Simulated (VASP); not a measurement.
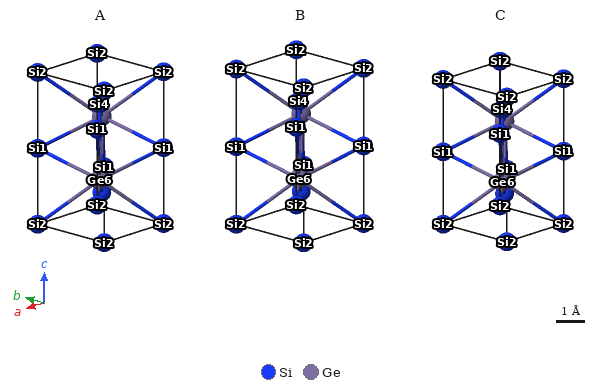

3 geometries from one relaxation of solid Si2Ge (a generated structure, set up in P6_3/mmc), in shuffled order. A ball-and-stick model of the cell of the calculation, seen from a free direction.

The run lets cell and atoms move.

Method: VASP, Kohn-Sham DFT of a periodic cell, PBE, VASP PAW PBE potentials, recommended. (plane-wave cutoff 520 eV; k-point mesh 5 × 5 × 3; occupations gaussian; smearing width 0.15 eV; no spin polarisation)

Put them in the order of the run, from the start to the converged end.

C, B, A. They are steps 0, 1, 5, at +0.553 eV per cell of the calculation, +45.9 meV per cell of the calculation relative to the last. The energy falls by 0.553 eV per cell of the calculation in 5 geometry steps. All forces vanish by symmetry, so only the cell relaxes. Pressure: 14.40 GPa at the start and 0.40 GPa at the end. The atoms keep their places relative to the cell (all moves are under 0.005 Å). The volume changes by +14.7 %, with a = b 4.323 → 4.521 Å (+4.6 %), c 5.273 → 5.529 Å (+4.9 %). Near-neighbour distances that change, for instance: Ge–Si 2.823 → 2.954 Å, Ge–Si 2.636 → 2.765 Å, Ge–Si 2.496 → 2.610 Å. The space group stays P6_3/mmc (No. 194). The volume changes by over a tenth within one run on a fixed set of plane waves, so the end point should be relaxed again from the new cell.

The PBE cell relaxation behind this (6 atoms in its input) needed 36 s (wall time) on one MPI rank of Intel Xeon Platinum 8488C (Sapphire Rapids). Launch command: `mpirun -np 1 vasp_std > vasp.out`. The host was shared with other jobs, which can slow a run.

Refining the calculation:

The output of the VASP run above holds a warning:

```
Your highest band is occupied at some k-points! Unless you are
performing a calculation for an insulator or semiconductor, without
unoccupied bands, you have included TOO FEW BANDS!! Please increase
the parameter NBANDS in file INCAR to ensure that the highest band
is unoccupied at all k-points. It is always recommended to include
a few unoccupied bands to accelerate the convergence of
molecular-dynamics runs (even for insulators or semiconductors),
since the presence of unoccupied bands improves wavefunction
prediction and helps to suppress 'band-crossings'.
```

With 26 bands the highest one wasn't always empty. A run without an empty band can't tell whether further states should be occupied, and if they should, its results are off.

The run was repeated with this line in the INCAR, and nothing else changed:

```
NBANDS = 37
```

The warning no longer appears.

|  | first run | second run |
| --- | --- | --- |
| relaxed length of the first cell vector (Å) | 4.521 | 4.523 |
| relaxed length of the third cell vector (Å) | 5.529 | 5.525 |

Here the values hardly move, which could only be known by checking.

Both runs used VASP 6.6.1, the later one in a build with local bug fixes. The second took 38 s on one core of an Intel Xeon 6975P-C, on a shared host.
